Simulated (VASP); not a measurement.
# Geometry relaxation, with input and output: SiC (part 3 of 3)

SiC (4 atoms in the cell); Kohn-Sham DFT of a periodic cell, PBE, VASP PAW PBE potentials, recommended, no spin polarisation (VASP 6.6.1); cutoff 250 eV, 12×12×6 k-mesh, Gaussian smearing of 0.02 eV. The structure derives from an entry of the Crystallography Open Database.

Geometry of the input (Å; fractional positions):
```
3.0266  0.0000  -0.0000
-1.5133  2.6211  0.0000
-0.0000  0.0000  4.9657
Si 0.3333  0.6667  0.0047
Si 0.6667  0.3333  0.5047
C  0.3333  0.6667  0.3803
C  0.6667  0.3333  0.8803
```

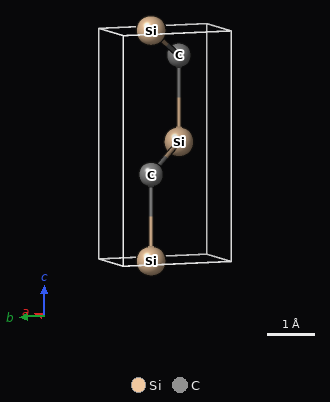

*The structure as given in the input (ball-and-stick view of the cell of the calculation, seen at an oblique angle).*

Summary

| quantity | value |
| --- | --- |
| outcome | converged |
| space group (tolerance 0.01 Å) | P6₃mc (186) |
| electrons treated | 16 |
| free energy | −29.9866 eV |
| Fermi energy | 9.129 eV |
| gap on the k-point mesh | 2.13 eV |
| pressure | 0.01 GPa |
| final volume | 39.19 Å³ |
| largest force (length of the vector) at the end | under 0.001 eV/Å |
| final cell | a = 3.021 Å, b = 3.021 Å, c = 4.957 Å, α = 90.00°, β = 90.00°, γ = 120.00° |
| hardware | 1 thread of AMD EPYC (Zen 3), 64 GiB of memory available, shared host |
| wall time | 42 s |
| peak memory | 0.09 GiB |

Follow-up:

A setting needs another look in the VASP run above. ENCUT = 250 eV lies below the default cutoff (ENMAX) of the C potential. An incomplete basis shows most in the stress, where it acts as a false pressure (Pulay stress), and so also in a relaxed cell. The usual choice for stresses is about 1.3 times the largest ENMAX.

The run was repeated with this line in the INCAR, and nothing else changed:

```
ENCUT = 520
```

|  | first run | second run |
| --- | --- | --- |
| relaxed volume per atom (Å³) | 9.80 | 10.50 |
| relaxed length of the first cell vector (Å) | 3.021 | 3.092 |
| relaxed length of the third cell vector (Å) | 4.957 | 5.074 |
| gap on the k mesh (eV) | 2.13 | 2.30 |

With the change the relaxed volume per atom grows by 0.70 Å³ (7.1 %) and the gap rises by 0.17 eV. As far as this setting goes, the second run's values are the better ones. The other settings and the input cell are as before, and weren't tested.

Both runs used VASP 6.6.1, the later one in a build with local bug fixes that don't change this comparison. The second took 70 s on one core of an Intel Xeon 6975P-C, on a shared host.

The calculation was started with:

```sh
cat potpaw_PBE.64/Si/POTCAR potpaw_PBE.64/C/POTCAR > POTCAR
mpirun -np 1 vasp_std > vasp.out
```
